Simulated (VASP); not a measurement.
## Run report: Re, geometry relaxation (part 2 of 4)

Re (interface cell, 8 atoms in the cell); Kohn-Sham DFT of a periodic cell, LDA, VASP PAW LDA potentials, recommended, no spin polarisation (VASP 6.6.1); cutoff 520 eV, 19×19×5 k-mesh, methfessel-paxton of 0.1 eV. 

Geometry of the input (Å; fractional positions):
```
2.7416  -0.0000  0.0000
-1.3708  2.3743  0.0000
0.0000  0.0000  17.6816
Re 0.0000  0.0000  0.0000
Re 0.3333  0.6667  0.1250
Re 0.0000  0.0000  0.2500
Re 0.3333  0.6667  0.3750
Re 0.6667  0.3333  0.5000
Re 0.3333  0.6667  0.6250
Re 0.6667  0.3333  0.7500
Re 0.3333  0.6667  0.8750
```

OSZICAR, continued:
```
   2 F= -.11008428E+03 E0= -.11008403E+03  d E =0.392055E-03
       N       E                     dE             d eps       ncg     rms          rms(c)
DAV:   1    -0.110085196264E+03   -0.91685E-03   -0.40722E-02 11897   0.240E+00    0.468E-01
DAV:   2    -0.110084942825E+03    0.25344E-03   -0.12523E-03 13440   0.546E-01    0.231E-01
DAV:   3    -0.110084962977E+03   -0.20151E-04   -0.17303E-03 15114   0.469E-01    0.911E-02
DAV:   4    -0.110084897124E+03    0.65853E-04   -0.26576E-03 15408   0.562E-01    0.668E-02
DAV:   5    -0.110084821166E+03    0.75958E-04   -0.49336E-04 14776   0.259E-01    0.261E-02
DAV:   6    -0.110084825977E+03   -0.48116E-05   -0.76275E-05 15200   0.640E-02    0.290E-02
DAV:   7    -0.110084827388E+03   -0.14103E-05   -0.92551E-06 13996   0.244E-02    0.993E-03
DAV:   8    -0.110084827174E+03    0.21401E-06   -0.31122E-06 11455   0.138E-02    0.916E-03
DAV:   9    -0.110084827375E+03   -0.20125E-06   -0.18292E-06  8603   0.928E-03    0.543E-03
DAV:  10    -0.110084827438E+03   -0.63506E-07   -0.12809E-06  7028   0.903E-03    0.380E-03
DAV:  11    -0.110084827533E+03   -0.94387E-07   -0.96872E-07  6392   0.466E-03
   3 F= -.11008483E+03 E0= -.11008457E+03  d E =-.155963E-03
       N       E                     dE             d eps       ncg     rms          rms(c)
DAV:   1    -0.110084827730E+03   -0.29178E-06   -0.70479E-06 12573   0.308E-02    0.510E-03
DAV:   2    -0.110084827779E+03   -0.48338E-07   -0.85360E-07  6223   0.604E-03
   4 F= -.11008483E+03 E0= -.11008457E+03  d E =-.156208E-03
       N       E                     dE             d eps       ncg     rms          rms(c)
DAV:   1    -0.110084832639E+03   -0.49093E-05   -0.49634E-03  9725   0.360E-01    0.326E-02
DAV:   2    -0.110084846954E+03   -0.14315E-04   -0.18898E-04 13524   0.167E-01    0.531E-02
DAV:   3    -0.110084845262E+03    0.16927E-05   -0.24450E-05 13963   0.585E-02    0.293E-02
DAV:   4    -0.110084847146E+03   -0.18847E-05   -0.12933E-05 14672   0.437E-02    0.346E-02
DAV:   5    -0.110084844619E+03    0.25278E-05   -0.19680E-05 14790   0.477E-02    0.152E-02
DAV:   6    -0.110084844693E+03   -0.74391E-07   -0.27842E-06 12917   0.147E-02    0.112E-02
DAV:   7    -0.110084844734E+03   -0.41535E-07   -0.67003E-07  6404   0.442E-03
   5 F= -.11008484E+03 E0= -.11008459E+03  d E =-.169560E-04
```

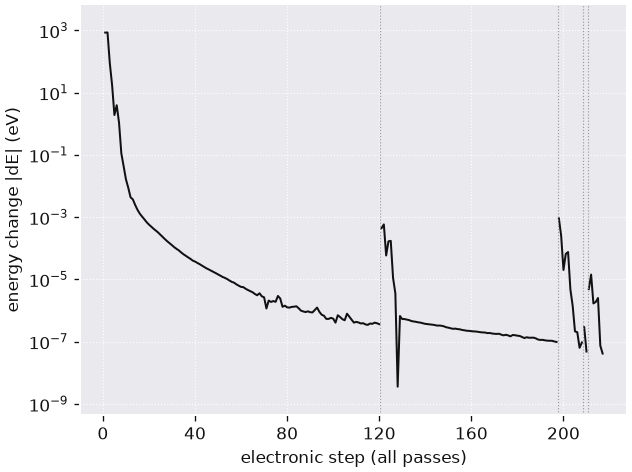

Fig. 1: Convergence of the self-consistent field: energy change |dE| against the electronic step. Each stretch between dotted lines is the SCF of one geometry step of a relaxation. The 5 ionic steps take 2 to 120 electronic steps each. The density is held fixed in the first few steps, and dE rises again when its update begins.

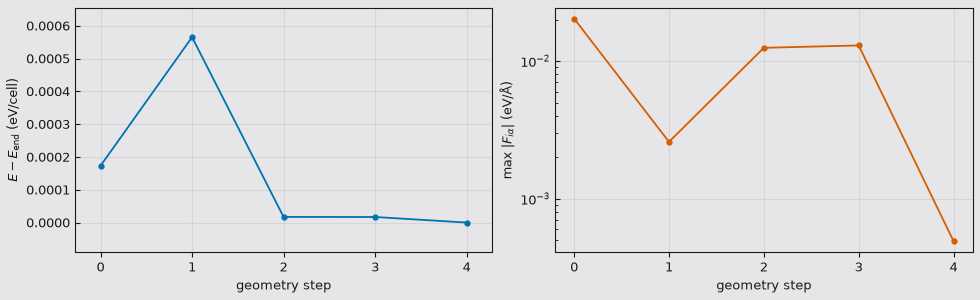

Fig. 2: Progress of the relaxation, step by step (steps are counted from 0). No atom moves by more than 0.005 Å relative to the cell. The drawn cell changes as follows: a = b stay at 2.742 Å, c 17.682 → 17.670 Å (−0.1 %); the volume changes by −0.1 %. After 4 geometry steps the energy has fallen by 0.2 meV per cell of the calculation. The largest force component goes from 0.02 to 0.00049 eV/Å.

Parts of OUTCAR:
```
PREC = Accurate
   ENCUT = 520
   EDIFF = 1E-7
   ISMEAR = 1
   LREAL = False
   LASPH = True
   NELM = 120
   ISIF = 3
   IBRION = 2
   NSW = 90
   EDIFFG = -0.01

 ion  position               nearest neighbor table
   1  0.000  0.000  0.000-   2 2.72   8 2.72   2 2.72   8 2.72   2 2.72   8 2.72
   2  0.333  0.667  0.125-   1 2.72   3 2.72   1 2.72   3 2.72   1 2.72   3 2.72
   3  0.000  0.000  0.250-   2 2.72   4 2.72   2 2.72   4 2.72   2 2.72   4 2.72
   4  0.333  0.667  0.375-   5 2.72   3 2.72   5 2.72   3 2.72   3 2.72   5 2.72
   5  0.667  0.333  0.500-   4 2.72   6 2.72   4 2.72   6 2.72   4 2.72   6 2.72
   6  0.333  0.667  0.625-   5 2.72   7 2.72   5 2.72   7 2.72   5 2.72   7 2.72
   7  0.667  0.333  0.750-   6 2.72   8 2.72   6 2.72   8 2.72   6 2.72   8 2.72
   8  0.333  0.667  0.875-   7 2.72   1 2.72   7 2.72   1 2.72   1 2.72   7 2.72

  LATTYP: Found a hexagonal cell.
 ALAT       =     2.7416449600
 C/A-ratio  =     6.4492753540

  Lattice vectors:

 A1 = (   2.7416449600,   0.0000000000,   0.0000000000)
 A2 = (  -1.3708224800,   2.3743341700,   0.0000000000)
 A3 = (   0.0000000000,   0.0000000000,  17.6816232700)

Analysis of symmetry for initial positions (statically):
=====================================================================
 Subroutine PRICEL returns:
 Original cell was already a primitive cell.

 Routine SETGRP: Setting up the symmetry group for a
 hexagonal supercell.

 Subroutine GETGRP returns: Found 24 space group operations
 (whereof  6 operations were pure point group operations)
 out of a pool of 24 trial point group operations.

The static configuration has the point symmetry C_3v.
 The point group associated with its full space group is D_6h.

Analysis of symmetry for dynamics (positions and initial velocities):
=====================================================================
 Subroutine PRICEL returns:
 Original cell was already a primitive cell.

 Routine SETGRP: Setting up the symmetry group for a
 hexagonal supercell.

 Subroutine GETGRP returns: Found 24 space group operations
 (whereof  6 operations were pure point group operations)
 out of a pool of 24 trial point group operations.

The dynamic configuration has the point symmetry C_3v.
 The point group associated with its full space group is D_6h.

 Subroutine INISYM returns: Found 24 space group operations
 (whereof  6 operations are pure point group operations),
 and found     1 'primitive' translations

----------------------------------------------------------------------------------------

                                     Primitive cell

  volume of cell :     115.1000

  direct lattice vectors                    reciprocal lattice vectors
     2.741644960  0.000000000  0.000000000     0.364744529  0.210585353  0.000000000
    -1.370822480  2.374334170  0.000000000     0.000000000  0.421170707  0.000000000
     0.000000000  0.000000000 17.681623270     0.000000000  0.000000000  0.056555893

  length of vectors
     2.741644960  2.741644948 17.681623270     0.421170705  0.421170707  0.056555893

  position of ions in fractional coordinates (direct lattice)
     0.000000000  0.000000000  0.000000000
     0.333333000  0.666667000  0.125000000
     0.000000000  0.000000000  0.250000000
     0.333333000  0.666667000  0.375000000
     0.666667000  0.333333000  0.500000000
     0.333333000  0.666667000  0.625000000
     0.666667000  0.333333000  0.750000000
     0.333333000  0.666667000  0.875000000

  ion indices of the primitive-cell ions
   primitive index   ion index
                 1           1
                 2           2
                 3           3
                 4           4
                 5           5
                 6           6
                 7           7
                 8           8

----------------------------------------------------------------------------------------

 KPOINTS: Automatic mesh

Automatic generation of k-mesh.
 Grid dimensions read from file:
 generate k-points for:   19   19    5

 Generating k-lattice:

  Cartesian coordinates                     Fractional coordinates (reciprocal lattice)
     0.019197080  0.011083440  0.000000000     0.052631579 -0.000000000  0.000000000
     0.000000000  0.022166879  0.000000000     0.000000000  0.052631579  0.000000000
     0.000000000  0.000000000  0.011311179     0.000000000  0.000000000  0.200000000

  Length of vectors
     0.022166879  0.022166879  0.011311179

  Shift w.r.t. Gamma in fractional coordinates (k-lattice)
     0.000000000  0.000000000  0.000000000

 Subroutine IBZKPT returns following result:
 ===========================================

 Found    120 irreducible k-points:

 Following reciprocal coordinates:
            Coordinates               Weight
  0.000000  0.000000  0.000000      1.000000
  0.052632  0.000000  0.000000      6.000000
  0.105263  0.000000  0.000000      6.000000
  0.157895  0.000000  0.000000      6.000000
  0.210526  0.000000  0.000000      6.000000
  0.263158  0.000000  0.000000      6.000000
  0.315789  0.000000  0.000000      6.000000
  0.368421  0.000000  0.000000      6.000000
  0.421053  0.000000  0.000000      6.000000
  0.473684  0.000000  0.000000      6.000000
  0.052632  0.052632  0.000000      6.000000
  0.105263  0.052632  0.000000     12.000000
  0.157895  0.052632  0.000000     12.000000
  0.210526  0.052632  0.000000     12.000000
  0.263158  0.052632  0.000000     12.000000
  0.315789  0.052632  0.000000     12.000000
  0.368421  0.052632  0.000000     12.000000
  0.421053  0.052632  0.000000     12.000000
  0.473684  0.052632  0.000000      6.000000
  0.105263  0.105263  0.000000      6.000000
  0.157895  0.105263  0.000000     12.000000
  0.210526  0.105263  0.000000     12.000000
  0.263158  0.105263  0.000000     12.000000
  0.315789  0.105263  0.000000     12.000000
 [... further k-points ...]
   k-points           NKPTS =    120   k-points in BZ     NKDIM =    120   number of bands    NBANDS=     33
   number of dos      NEDOS =    301   number of ions     NIONS =      8
   total plane-waves  NPLWV =  56000
   dimension x,y,z NGX =    20 NGY =   20 NGZ =  140
   dimension x,y,z NGXF=    40 NGYF=   40 NGZF=  280
   ions per type =               8
   NGX,Y,Z   is equivalent  to a cutoff of  12.13, 12.13, 13.16 a.u.
   NGXF,Y,Z  is equivalent  to a cutoff of  24.25, 24.25, 26.33 a.u.
 SYSTEM =  unknown system
   PREC   = accura    normal or accurate (medium, high low for compatibility)
   ISTART =      0    job   : 0-new  1-cont  2-samecut
   ICHARG =      2    charge: 1-file 2-atom 10-const
   ISPIN  =      1    spin polarized calculation?
   LNONCOLLINEAR =      F non collinear calculations
   LSORBIT =      F    spin-orbit coupling
   LASPH  =      T    aspherical Exc in radial PAW
   ENCUT  =  520.0 eV  38.22 Ry    6.18 a.u.   5.10  5.10 32.88*2*pi/ulx,y,z
   NELM   =    120;   NELMIN=  2; NELMDL= -5     # of ELM steps
   EDIFF  = 0.1E-06   stopping-criterion for ELM
   LREAL  =      F    real-space projection
   EDIFFG = -.1E-01   stopping-criterion for IOM
   NSW    =     90    number of steps for IOM
   IBRION =      2    ionic relax: 0-MD 1-quasi-New 2-CG
   NFREE  =      1    steps in history (QN), initial steepest desc. (CG)
   ISIF   =      3    stress and relaxation
   ISYM   =      2    0-nonsym 1-usesym 2-fastsym
   POTIM  = 0.5000    time-step for ionic-motion
   TEBEG  =    0.0;   TEEND  =   0.0 temperature during run
   PSTRESS=    0.0 pullay stress
   NELECT =      56.0000    total number of electrons
   NUPDOWN=      -1.0000    fix difference up-down
   EMIN   =  10.00;   EMAX   =-10.00  energy-range for DOS
   EFERMI =   0.00;   METHOD = LEGACY
   ISMEAR =     1;   SIGMA  =   0.10  broadening in eV -4-tet -1-fermi 0-gaus
   EFERMI_NEDOS =   21; number of points for ismear=-14 and -15
   IALGO  =     38    algorithm
   IMIX   =      4    mixing-type and parameters
     AMIX     =   0.40;   BMIX     =  1.00
     AMIX_MAG =   1.60;   BMIX_MAG =  1.00
  volume/ion in A,a.u.               =      14.39        97.09
  Fermi-wavevector in a.u.,A,eV,Ry     =   1.287594  2.433201 22.557093  1.657900
  Thomas-Fermi vector in A             =   2.419599
   LORBIT       =      0    0 simple, 1 ext, 2 COOP (PROOUT), +10 PAW based schemes
   GGA     = CA    functional components
   LHFCALC =     F    Hartree Fock is set to
   AEXX    =    0.0000 exact exchange contribution
   IVDW    =     0    specifies the selected vdW correction
   LEPSILON=     F    determine dielectric tensor
   LRPA    =     F    only Hartree local field effects (RPA)
 conjugate gradient relaxation of ions
 non-spin polarized calculation
 Methfessel and Paxton  Order N= 1 SIGMA  =   0.10
  energy-cutoff  :      520.00
  volume of cell :      115.10
 maximum number of plane-waves:      3122
   NGX = 11   NGY = 11   NGZ = 65

--------------------------------------- Ionic step        1  -------------------------------------------

 number of electron      55.9999997 magnetization

 Free energy of the ion-electron system (eV)
  ---------------------------------------------------
  ext. energy  EPLUGINS =         0.00000000
  ---------------------------------------------------
  free energy    TOTEN  =      -110.08467157 eV

  energy without entropy =     -110.08392808  energy(sigma->0) =     -110.08442374

------------------------ aborting loop EDIFF was not reached (unconverged)  ----------------------------

  FORCE on cell =-STRESS in cart. coord.  units (eV):
  Direction    XX          YY          ZZ          XY          YZ          ZX
  --------------------------------------------------------------------------------------
  -------------------------------------------------------------------------------------
  Total        0.0401974      0.0401974     -0.3518214      0.0000000     -0.0000000      0.0000000
  in kB        0.5595425      0.5595425     -4.8973109      0.0000000     -0.0000000      0.0000000
  external PRESSURE =      -1.2594086 kB  Pullay stress =       0.0000000 kB

 VOLUME and BASIS-vectors are now :
 -----------------------------------------------------------------------------
  energy-cutoff  :      520.00
  volume of cell :      115.10
      direct lattice vectors                 reciprocal lattice vectors
     2.741644960  0.000000000  0.000000000     0.364744529  0.210585353  0.000000000
    -1.370822480  2.374334170  0.000000000     0.000000000  0.421170707  0.000000000
     0.000000000  0.000000000 17.681623270     0.000000000  0.000000000  0.056555893

 POSITION                                       TOTAL-FORCE (eV/Angst)
 -----------------------------------------------------------------------------------
      0.00000      0.00000      0.00000        -0.000000      0.000000      0.020338
     -0.00000      1.58289      2.21020         0.000000      0.000000     -0.000000
      0.00000      0.00000      4.42041        -0.000000      0.000000     -0.020338
     -0.00000      1.58289      6.63061        -0.000000      0.000000     -0.000000
      1.37082      0.79144      8.84081         0.000000     -0.000000      0.020338
     -0.00000      1.58289     11.05101         0.000000     -0.000000     -0.000000
      1.37082      0.79144     13.26122         0.000000     -0.000000     -0.020338
     -0.00000      1.58289     15.47142        -0.000000     -0.000000     -0.000000
 -----------------------------------------------------------------------------------
    total drift:                                0.000080     -0.000046      0.000000

  FREE ENERGIE OF THE ION-ELECTRON SYSTEM (eV)
  ---------------------------------------------------
  free  energy   TOTEN  =      -110.0846715701 eV

  energy  without entropy=     -110.0839280848  energy(sigma->0) =     -110.08442374

--------------------------------------- Ionic step        2  -------------------------------------------

 number of electron      55.9999998 magnetization

------------------------ aborting loop because EDIFF is reached ----------------------------------------

  FORCE on cell =-STRESS in cart. coord.  units (eV):
  Direction    XX          YY          ZZ          XY          YZ          ZX
  --------------------------------------------------------------------------------------
  -------------------------------------------------------------------------------------
  Total        0.4203151      0.4203151      0.7756315     -0.0000000      0.0000000      0.0000000
  in kB        5.8631742      5.8631741     10.8196499     -0.0000000      0.0000000      0.0000000
  external PRESSURE =       7.5153327 kB  Pullay stress =       0.0000000 kB

 VOLUME and BASIS-vectors are now :
 -----------------------------------------------------------------------------
  energy-cutoff  :      520.00
  volume of cell :      114.86
      direct lattice vectors                 reciprocal lattice vectors
     2.741644960  0.000000000  0.000000000     0.364744529  0.210585353  0.000000000
    -1.370822480  2.374334170  0.000000000     0.000000000  0.421170707  0.000000000
     0.000000000  0.000000000 17.644109939     0.000000000  0.000000000  0.056676137

 POSITION                                       TOTAL-FORCE (eV/Angst)
```

(Continued in part 3 of 4.)

The LDA cell relaxation behind this (8 atoms in its input) took 25 min of wall time on 2 MPI ranks of Intel Xeon 6975P-C (Granite Rapids). Command: `mpirun -np 2 vasp_std > vasp.out`. The host was shared with other jobs.

Checking the settings:

There is a warning in the output of the VASP run above:

```
Your highest band is occupied at some k-points! Unless you are
performing a calculation for an insulator or semiconductor, without
unoccupied bands, you have included TOO FEW BANDS!! Please increase
the parameter NBANDS in file INCAR to ensure that the highest band
is unoccupied at all k-points. It is always recommended to include
a few unoccupied bands to accelerate the convergence of
molecular-dynamics runs (even for insulators or semiconductors),
since the presence of unoccupied bands improves wavefunction
prediction and helps to suppress 'band-crossings'.
```

With 33 bands the highest one wasn't always empty. A run without an empty band can't tell whether further states should be occupied, and if they should, its results are off.

So the calculation was run again with this line in the INCAR, and nothing else changed:

```
NBANDS = 47
```

The warning no longer appears.

|  | first run | second run |
| --- | --- | --- |
| energy per atom, σ → 0 (eV) | -13.7606 | -13.7608 |
| relaxed length of the third cell vector (Å) | 17.670 | 17.669 |

Here the values hardly move, which could only be known by checking. The table's cell vectors are those of the input file, which needn't be the axes named or drawn above. Both runs hold part of the cell fixed (LATTICE_CONSTRAINTS).

Both runs used VASP 6.6.1, the later one in a build with local bug fixes that don't change this comparison. The second took 37 min on one core of an Intel Xeon Platinum 8375C, on a shared host.
